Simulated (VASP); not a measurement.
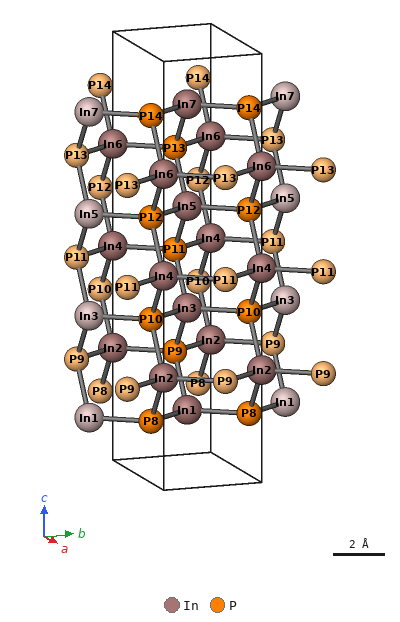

*The structure (ball-and-stick view of the cell of the calculation, seen slightly off an axis; neighbours outside the cell are drawn fainter; atoms are numbered from 1 in the order of the input).*

Near neighbours in the crystal (not all of them lie inside the picture): In has 3 P at 2.54 Å; In has 4 P at 2.54 Å; P has 3 In at 2.54 Å; P has 4 In at 2.54 Å.

**Workfunction calculation, with input and output: InP (part 1 of 2)**

The run: workfunction calculation of InP (slab, 14 atoms in the cell). Method and program: Kohn-Sham DFT of a periodic cell, PBEsol, VASP PAW PBE potentials, recommended, no spin polarisation (VASP 6.6.1).

The structure derives from an entry of the Crystallography Open Database.

OSZICAR
```
N       E                     dE             d eps       ncg     rms          rms(c)
DAV:   1     0.131521242897E+04    0.13152E+04   -0.54893E+04  1816   0.183E+03
DAV:   2     0.152886767426E+03   -0.11623E+04   -0.11339E+04  1800   0.487E+02
DAV:   3    -0.475482711135E+02   -0.20044E+03   -0.19120E+03  2059   0.215E+02
DAV:   4    -0.636568266106E+02   -0.16109E+02   -0.15927E+02  2144   0.588E+01
DAV:   5    -0.644093018919E+02   -0.75248E+00   -0.75057E+00  2416   0.120E+01    0.157E+01
DAV:   6    -0.609220358007E+02    0.34873E+01   -0.71678E+00  2376   0.213E+01    0.813E+00
DAV:   7    -0.607166733308E+02    0.20536E+00   -0.34519E+00  2464   0.815E+00    0.283E+00
DAV:   8    -0.606709126473E+02    0.45761E-01   -0.48868E-01  2448   0.559E+00    0.223E+00
DAV:   9    -0.606712182595E+02   -0.30561E-03   -0.52655E-02  2176   0.222E+00    0.864E-01
DAV:  10    -0.606738224848E+02   -0.26042E-02   -0.86583E-03  2536   0.890E-01    0.253E-01
DAV:  11    -0.606756128203E+02   -0.17903E-02   -0.17708E-03  2376   0.263E-01    0.113E-01
DAV:  12    -0.606768267544E+02   -0.12139E-02   -0.95333E-04  2021   0.136E-01    0.483E-02
DAV:  13    -0.606770631204E+02   -0.23637E-03   -0.13115E-04  2448   0.706E-02    0.257E-02
DAV:  14    -0.606772388670E+02   -0.17575E-03   -0.11537E-04  2338   0.349E-02    0.140E-02
DAV:  15    -0.606772899974E+02   -0.51130E-04   -0.34558E-05  1912   0.259E-02    0.771E-03
DAV:  16    -0.606773145905E+02   -0.24593E-04   -0.30184E-05  1546   0.165E-02    0.535E-03
DAV:  17    -0.606773164947E+02   -0.19042E-05   -0.21603E-06  1600   0.874E-03    0.285E-03
DAV:  18    -0.606773174281E+02   -0.93347E-06   -0.81819E-07  1304   0.351E-03
   1 F= -.60677317E+02 E0= -.60677276E+02  d E =-.830987E-04
```

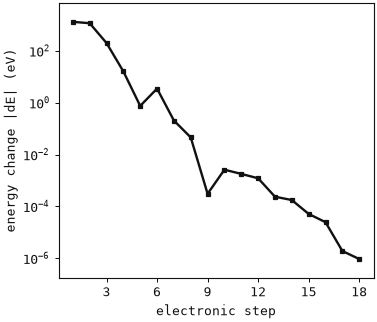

*Convergence of the self-consistent field: energy change |dE| against the electronic step.*

It takes 18 electronic steps. The density is held fixed in the first few steps, and dE rises again when its update begins.

Parts of OUTCAR
```
EDIFF = 1E-6
   ENCUT = 520
   GGA = PS
   ISIF = 2
   ISMEAR = 0
   LASPH = T
   LREAL = F
   NELM = 80
   PREC = Accurate

 ion  position               nearest neighbor table
   1  0.500  0.500  0.143-   9 2.54   8 2.54   8 2.54
   2  0.000  0.000  0.262-   8 2.54   9 2.54   9 2.54  10 2.54
   3  0.500  0.500  0.381-  11 2.54  10 2.54  10 2.54   9 2.54
   4  0.000  0.000  0.500-  10 2.54  12 2.54  11 2.54  11 2.54
   5  0.500  0.500  0.619-  11 2.54  12 2.54  12 2.54  13 2.54
   6  0.000  0.000  0.738-  14 2.54  13 2.54  13 2.54  12 2.54
   7  0.500  0.500  0.857-  13 2.54  14 2.54  14 2.54
   8  0.750  0.000  0.143-   2 2.54   1 2.54   1 2.54
   9  0.250  0.500  0.262-   1 2.54   2 2.54   2 2.54   3 2.54
  10  0.750  0.000  0.381-   4 2.54   3 2.54   3 2.54   2 2.54
  11  0.250  0.500  0.500-   3 2.54   5 2.54   4 2.54   4 2.54
  12  0.750  0.000  0.619-   4 2.54   5 2.54   5 2.54   6 2.54
  13  0.250  0.500  0.738-   7 2.54   6 2.54   6 2.54   5 2.54
  14  0.750  0.000  0.857-   6 2.54   7 2.54   7 2.54

  LATTYP: Found a simple orthorhombic cell.
 ALAT       =     4.1443528450
 B/A-ratio  =     1.4142135622
 C/A-ratio  =     4.2064609810

  Lattice vectors:

 A1 = (   0.0000000000,  -4.1443528450,   0.0000000000)
 A2 = (   5.8610000000,   0.0000000000,   0.0000000000)
 A3 = (   0.0000000000,   0.0000000000,  17.4330585338)

Analysis of symmetry for initial positions (statically):
=====================================================================
 Subroutine PRICEL returns:
 Original cell was already a primitive cell.

 Routine SETGRP: Setting up the symmetry group for a
 simple orthorhombic supercell.

 Subroutine GETGRP returns: Found  4 space group operations
 (whereof  4 operations were pure point group operations)
 out of a pool of  8 trial point group operations.

The static configuration has the point symmetry C_2v.

Analysis of symmetry for dynamics (positions and initial velocities):
=====================================================================
 Subroutine PRICEL returns:
 Original cell was already a primitive cell.

 Routine SETGRP: Setting up the symmetry group for a
 simple orthorhombic supercell.

 Subroutine GETGRP returns: Found  4 space group operations
 (whereof  4 operations were pure point group operations)
 out of a pool of  8 trial point group operations.

The dynamic configuration has the point symmetry C_2v.

 Subroutine INISYM returns: Found  4 space group operations
 (whereof  4 operations are pure point group operations),
 and found     1 'primitive' translations

----------------------------------------------------------------------------------------

                                     Primitive cell

  volume of cell :     423.4499

  direct lattice vectors                    reciprocal lattice vectors
     5.861000000  0.000000000  0.000000000     0.170619348  0.000000000  0.000000000
     0.000000000  4.144352845  0.000000000     0.000000000  0.241292196  0.000000000
     0.000000000  0.000000000 17.433058534     0.000000000  0.000000000  0.057362281

  length of vectors
     5.861000000  4.144352845 17.433058534     0.170619348  0.241292196  0.057362281

  position of ions in fractional coordinates (direct lattice)
     0.500000000  0.500000000  0.143405702
     0.000000000  0.000000000  0.262270468
     0.500000000  0.500000000  0.381135234
     0.000000000  0.000000000  0.500000000
     0.500000000  0.500000000  0.618864766
     0.000000000  0.000000000  0.737729532
     0.500000000  0.500000000  0.856594298
     0.750000000  0.000000000  0.143405702
     0.250000000  0.500000000  0.262270468
     0.750000000  0.000000000  0.381135234
     0.250000000  0.500000000  0.500000000
     0.750000000  0.000000000  0.618864766
     0.250000000  0.500000000  0.737729532
     0.750000000  0.000000000  0.856594298

  ion indices of the primitive-cell ions
   primitive index   ion index
                 1           1
                 2           2
                 3           3
                 4           4
                 5           5
                 6           6
                 7           7
                 8           8
                 9           9
                10          10
                11          11
                12          12
                13          13
                14          14

----------------------------------------------------------------------------------------

 KPOINTS: k-points

Automatic generation of k-mesh.
 Grid dimensions read from file:
 generate k-points for:    4    6    1

 Generating k-lattice:

  Cartesian coordinates                     Fractional coordinates (reciprocal lattice)
     0.042654837  0.000000000  0.000000000     0.250000000  0.000000000  0.000000000
     0.000000000  0.040215366  0.000000000     0.000000000  0.166666667  0.000000000
     0.000000000  0.000000000  0.057362281     0.000000000  0.000000000  1.000000000

  Length of vectors
     0.042654837  0.040215366  0.057362281

  Shift w.r.t. Gamma in fractional coordinates (k-lattice)
     0.000000000  0.000000000  0.000000000

 Subroutine IBZKPT returns following result:
 ===========================================

 Found     12 irreducible k-points:

 Following reciprocal coordinates:
            Coordinates               Weight
  0.000000  0.000000  0.000000      1.000000
  0.250000  0.000000  0.000000      2.000000
  0.500000  0.000000  0.000000      1.000000
  0.000000  0.166667  0.000000      2.000000
  0.250000  0.166667  0.000000      4.000000
  0.500000  0.166667  0.000000      2.000000
  0.000000  0.333333  0.000000      2.000000
  0.250000  0.333333  0.000000      4.000000
  0.500000  0.333333  0.000000      2.000000
  0.000000  0.500000  0.000000      1.000000
  0.250000  0.500000  0.000000      2.000000
  0.500000  0.500000  0.000000      1.000000
   k-points           NKPTS =     12   k-points in BZ     NKDIM =     12   number of bands    NBANDS=     75
   number of dos      NEDOS =    301   number of ions     NIONS =     14
   total plane-waves  NPLWV = 215040
   dimension x,y,z NGX =    48 NGY =   32 NGZ =  140
   dimension x,y,z NGXF=    96 NGYF=   64 NGZF=  280
   ions per type =               7   7
   NGX,Y,Z   is equivalent  to a cutoff of  13.62, 12.84, 13.35 a.u.
   NGXF,Y,Z  is equivalent  to a cutoff of  27.23, 25.67, 26.70 a.u.
 SYSTEM =  unknown system
   PREC   = accura    normal or accurate (medium, high low for compatibility)
   ISTART =      0    job   : 0-new  1-cont  2-samecut
   ICHARG =      2    charge: 1-file 2-atom 10-const
   ISPIN  =      1    spin polarized calculation?
   LNONCOLLINEAR =      F non collinear calculations
   LSORBIT =      F    spin-orbit coupling
   LASPH  =      T    aspherical Exc in radial PAW
   ENCUT  =  520.0 eV  38.22 Ry    6.18 a.u.  10.90  7.71 32.41*2*pi/ulx,y,z
   NELM   =     80;   NELMIN=  2; NELMDL= -5     # of ELM steps
   EDIFF  = 0.1E-05   stopping-criterion for ELM
   LREAL  =      F    real-space projection
   EDIFFG = 0.1E-04   stopping-criterion for IOM
   NSW    =      0    number of steps for IOM
   IBRION =     -1    ionic relax: 0-MD 1-quasi-New 2-CG
   NFREE  =      0    steps in history (QN), initial steepest desc. (CG)
   ISIF   =      2    stress and relaxation
   ISYM   =      2    0-nonsym 1-usesym 2-fastsym
   POTIM  = 0.5000    time-step for ionic-motion
   TEBEG  =    0.0;   TEEND  =   0.0 temperature during run
   PSTRESS=    0.0 pullay stress
   NELECT =     126.0000    total number of electrons
   NUPDOWN=      -1.0000    fix difference up-down
   EMIN   =  10.00;   EMAX   =-10.00  energy-range for DOS
   EFERMI =   0.00;   METHOD = LEGACY
   ISMEAR =     0;   SIGMA  =   0.05  broadening in eV -4-tet -1-fermi 0-gaus
   EFERMI_NEDOS =   21; number of points for ismear=-14 and -15
   IALGO  =     38    algorithm
   IMIX   =      4    mixing-type and parameters
     AMIX     =   0.40;   BMIX     =  1.00
     AMIX_MAG =   1.60;   BMIX_MAG =  1.00
  volume/ion in A,a.u.               =      30.25       204.11
  Fermi-wavevector in a.u.,A,eV,Ry     =   1.092943  2.065364 16.252503  1.194525
  Thomas-Fermi vector in A             =   2.229219
   LORBIT       =      0    0 simple, 1 ext, 2 COOP (PROOUT), +10 PAW based schemes
   GGA     = PS    functional components
   LHFCALC =     F    Hartree Fock is set to
   AEXX    =    0.0000 exact exchange contribution
   IVDW    =     0    specifies the selected vdW correction
   LEPSILON=     F    determine dielectric tensor
   LRPA    =     F    only Hartree local field effects (RPA)
 non-spin polarized calculation
 Gauss-broadening in eV      SIGMA  =   0.05
  energy-cutoff  :      520.00
  volume of cell :      423.45
 maximum number of plane-waves:     11438
 NGX is ok and might be reduce to    48
   NGX = 21   NGY = 15   NGZ = 65

 number of electron     125.9999978 magnetization

 dipolmoment           0.000000      0.000000      0.000000 electrons x Angstroem

 Free energy of the ion-electron system (eV)
  ---------------------------------------------------
  ext. energy  EPLUGINS =         0.00000000
  ---------------------------------------------------
  free energy    TOTEN  =       -60.67731743 eV

  energy without entropy =      -60.67723433  energy(sigma->0) =      -60.67727588

 E-fermi :   3.5960     XC(G=0):  -8.4100

 val. band max:        3.5023265648   @ k =   0.0000   0.0000   0.0000
 cond. band min:       3.6915924583   @ k =   0.5000   0.5000   0.0000
 fundamental gap:      0.1892658935
 Fermi energy:         3.5959629709

 k-point     1 :       0.0000    0.0000    0.0000
  band No.  band energies     occupation
      1     -10.9802      2.00000
      2     -10.9706      2.00000
      3     -10.9481      2.00000
      4     -10.9098      2.00000
      5     -10.9082      2.00000
      6     -10.8870      2.00000
      7     -10.8645      2.00000
      8     -10.8397      2.00000
      9     -10.8396      2.00000
     10     -10.8282      2.00000
     11     -10.7899      2.00000
     12     -10.7752      2.00000
     13     -10.7703      2.00000
     14     -10.7666      2.00000
     15     -10.7569      2.00000
     16     -10.7271      2.00000
     17     -10.7057      2.00000
     18     -10.7050      2.00000
     19     -10.7041      2.00000
     20     -10.6980      2.00000
     21     -10.6979      2.00000
     22     -10.6851      2.00000
     23     -10.6817      2.00000
     24     -10.6625      2.00000
     25     -10.6609      2.00000
     26     -10.6559      2.00000
     27     -10.6433      2.00000
     28     -10.6129      2.00000
     29     -10.6126      2.00000
     30     -10.5980      2.00000
     31     -10.5864      2.00000
     32     -10.5310      2.00000
     33     -10.5305      2.00000
     34     -10.5298      2.00000
     35     -10.5290      2.00000
     36      -8.0224      2.00000
     37      -7.6001      2.00000
     38      -7.0058      2.00000
     39      -6.2810      2.00000
     40      -5.8250      2.00000
     41      -5.6134      2.00000
     42      -5.5552      2.00000
     43      -2.3767      2.00000
     44      -2.1672      2.00000
     45      -1.7955      2.00000
     46      -1.1069      2.00000
     47      -0.0022      2.00000
     48       0.2128      2.00000
     49       0.2861      2.00000
     50       0.8535      2.00000
     51       1.0694      2.00000
     52       1.1526      2.00000
     53       1.3859      2.00000
     54       1.5031      2.00000
     55       1.9796      2.00000
     56       2.0390      2.00000
     57       2.4372      2.00000
     58       2.5665      2.00000
     59       3.0036      2.00000
     60       3.0908      2.00000
     61       3.3111      2.00000
     62       3.3887      2.00000
     63       3.5023      1.99191
     64       3.7036      0.00232
     65       4.5762      0.00000
     66       5.3066      0.00000
     67       5.4098      0.00000
     68       5.7306      0.00000
     69       5.9713      0.00000
     70       6.1262      0.00000
     71       6.1426      0.00000
     72       6.6761      0.00000
     73       6.7125      0.00000
     74       7.4659      0.00000
     75       7.5351      0.00000

 k-point     2 :       0.2500    0.0000    0.0000
  band No.  band energies     occupation
      1     -10.9694      2.00000
      2     -10.9640      2.00000
      3     -10.9417      2.00000
      4     -10.9127      2.00000
      5     -10.9116      2.00000
      6     -10.8864      2.00000
      7     -10.8669      2.00000
      8     -10.8395      2.00000
      9     -10.8394      2.00000
     10     -10.8248      2.00000
     11     -10.7855      2.00000
     12     -10.7828      2.00000
     13     -10.7762      2.00000
     14     -10.7624      2.00000
     15     -10.7581      2.00000
     16     -10.7374      2.00000
     17     -10.7094      2.00000
     18     -10.7060      2.00000
     19     -10.7056      2.00000
     20     -10.7054      2.00000
     21     -10.7004      2.00000
     22     -10.6981      2.00000
     23     -10.6768      2.00000
     24     -10.6627      2.00000
     25     -10.6605      2.00000
     26     -10.6558      2.00000
     27     -10.6501      2.00000
     28     -10.6126      2.00000
     29     -10.6124      2.00000
     30     -10.5974      2.00000
     31     -10.5840      2.00000
     32     -10.5297      2.00000
     33     -10.5296      2.00000
     34     -10.5290      2.00000
     35     -10.5276      2.00000
     36      -7.7900      2.00000
     37      -7.3917      2.00000
     38      -6.8552      2.00000
     39      -6.2886      2.00000
     40      -6.2601      2.00000
     41      -5.8925      2.00000
     42      -5.8679      2.00000
     43      -2.0221      2.00000
     44      -1.9836      2.00000
     45      -1.6248      2.00000
     46      -1.4624      2.00000
     47      -0.7266      2.00000
     48       0.4167      2.00000
     49       0.8962      2.00000
     50       0.9048      2.00000
     51       1.2981      2.00000
     52       1.3844      2.00000
     53       1.5309      2.00000
     54       1.6990      2.00000
     55       1.9795      2.00000
     56       2.1035      2.00000
     57       2.5645      2.00000
     58       2.5737      2.00000
     59       2.8026      2.00000
     60       2.9885      2.00000
     61       3.0134      2.00000
     62       3.1213      2.00000
     63       3.4071      2.00000
     64       4.1473      0.00000
     65       4.5242      0.00000
     66       5.3630      0.00000
     67       5.4989      0.00000
     68       5.5175      0.00000
     69       5.8499      0.00000
     70       5.9355      0.00000
     71       6.1368      0.00000
     72       6.3840      0.00000
     73       6.5607      0.00000
     74       7.3225      0.00000
     75       7.8948      0.00000
```

The VASP run behind this took 3.4 min of wall time on 8 MPI ranks of AMD EPYC 7R43 (Zen 3). Command: `mpirun -np 8 vasp_std > vasp.out`. The host was shared, so the time is rough.

Checking the settings:

There is a warning in the output of the VASP run above:

```
The minimum charge density times volume of the cell along the axis
of the dipole correction is larger 1E-1, which could mean that your
workfunction is not accurate as there is no field free region in
your cell. Please consider either increasing the size of your cell
along the dipole correction (vacuum dimension) or perhaps
increasing the precision of your calculation.
```

The vacuum is too thin. The density hasn't died away where the dipole correction puts its step in the potential, so the correction isn't reliable.

The run was repeated with 8 Å more vacuum around the slab, and nothing else changed.

The warning no longer appears.

|  | first run | second run |
| --- | --- | --- |
| gap on the k mesh (eV) | 0.19 | 0.40 |
| energy per atom, σ → 0 (eV) | -4.3341 | -4.3384 |

With the change the gap rises by 0.21 eV and the energy per atom falls by 0.0043 eV. As far as this setting goes, the second run's values are the better ones. The other settings are as before, and weren't tested. A separate warning, that VASP found no points to average the vacuum level over, does appear in the second run's output, so the level should be checked against the potential.

Both runs used VASP 6.6.1, the later one in a build with local bug fixes that don't change this comparison. The second took 34 min on one core of an Intel Xeon Platinum 8375C, on a shared host.
